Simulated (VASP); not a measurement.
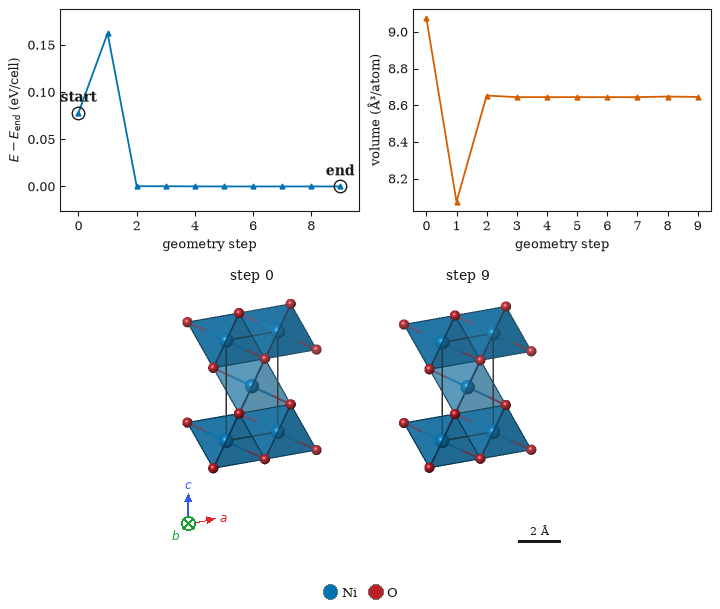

First and last geometry of a relaxation of crystalline NiO (set up in Fm-3m), with the history of the run. The picture is a polyhedral view of the reduced cell, seen along the b axis. Lengths and directions refer to the drawn axes.

The run lets cell and atoms move.

All numbers below come from Kohn-Sham DFT of a periodic cell, PBE, VASP PAW PBE potentials, recommended in VASP 6.6.1.

The input:
```
SYSTEM = NiO
PREC = Accurate ; ENCUT = 350
EDIFF = 1E-7 ; ISMEAR = 0
SIGMA = 0.02 ; LREAL = .False.
LASPH = .True. ; NELM = 120
ALGO = Normal ; ISIF = 3
LWAVE = .False. ; LCHARG = .False.
ISPIN = 2 ; MAGMOM = 2 -2 0 0
LORBIT = 11 ; LMAXMIX = 4
GGA = PE ; IBRION = 2
NSW = 80 ; EDIFFG = -0.002
```

Command:
```bash
cat potpaw_PBE.64/Ni/POTCAR potpaw_PBE.64/O/POTCAR > POTCAR
mpirun -np 1 vasp_std > vasp.out
```

Q: Did the run converge, and what did it change?

A: It converged. After 9 geometry steps the energy has fallen by 78.1 meV per cell of the calculation. All forces vanish by symmetry, so only the cell relaxes. Pressure: −13.99 GPa at the start and 0.00 GPa at the end. The atoms keep their places relative to the cell (all moves are under 0.005 Å). The drawn cell changes as follows: a = b 2.950 → 2.907 Å (−1.4 %), c 5.109 → 5.013 Å (−1.9 %); the volume changes by −4.7 %. Near-neighbour distances that change, for instance: Ni–O 2.086 → 2.052 Å. The space group (tolerance 0.01 Å) goes from Fm-3m (No. 225) to R-3m (No. 166). At step 1 the optimiser overshot: the energy rose above the start, and the next steps came back.

Cost: the PBE cell relaxation behind this (4 atoms in its input) took 6.4 min (wall time) on one MPI rank of Intel Xeon 6975P-C (Granite Rapids). The host was shared with other jobs.

A closer look at the VASP input:

A setting needs another look in the VASP run above. ENCUT = 350 eV lies below the default cutoff (ENMAX) of the O potential. An incomplete basis shows most in the stress, where it acts as a false pressure (Pulay stress), and so also in a relaxed cell. The usual choice for stresses is about 1.3 times the largest ENMAX.

So the calculation was run again with this line in the INCAR, and nothing else changed:

```
ENCUT = 520
```

|  | first run | second run |
| --- | --- | --- |
| relaxed volume per atom (Å³) | 8.65 | 9.20 |
| relaxed length of the first cell vector (Å) | 2.907 | 2.970 |
| relaxed length of the third cell vector (Å) | 5.013 | 5.114 |

With the change the relaxed volume per atom grows by 0.55 Å³ (6.4 %). As far as this setting goes, the second run's values are the better ones. The other settings and the input cell are as before, and weren't tested. The table's cell vectors are those of the input file, which needn't be the axes named or drawn above.

Both runs used VASP 6.6.1, the later one in a build with local bug fixes that don't change this comparison. The second took 7.7 min on one core of an Intel Xeon 6975P-C, on a shared host.
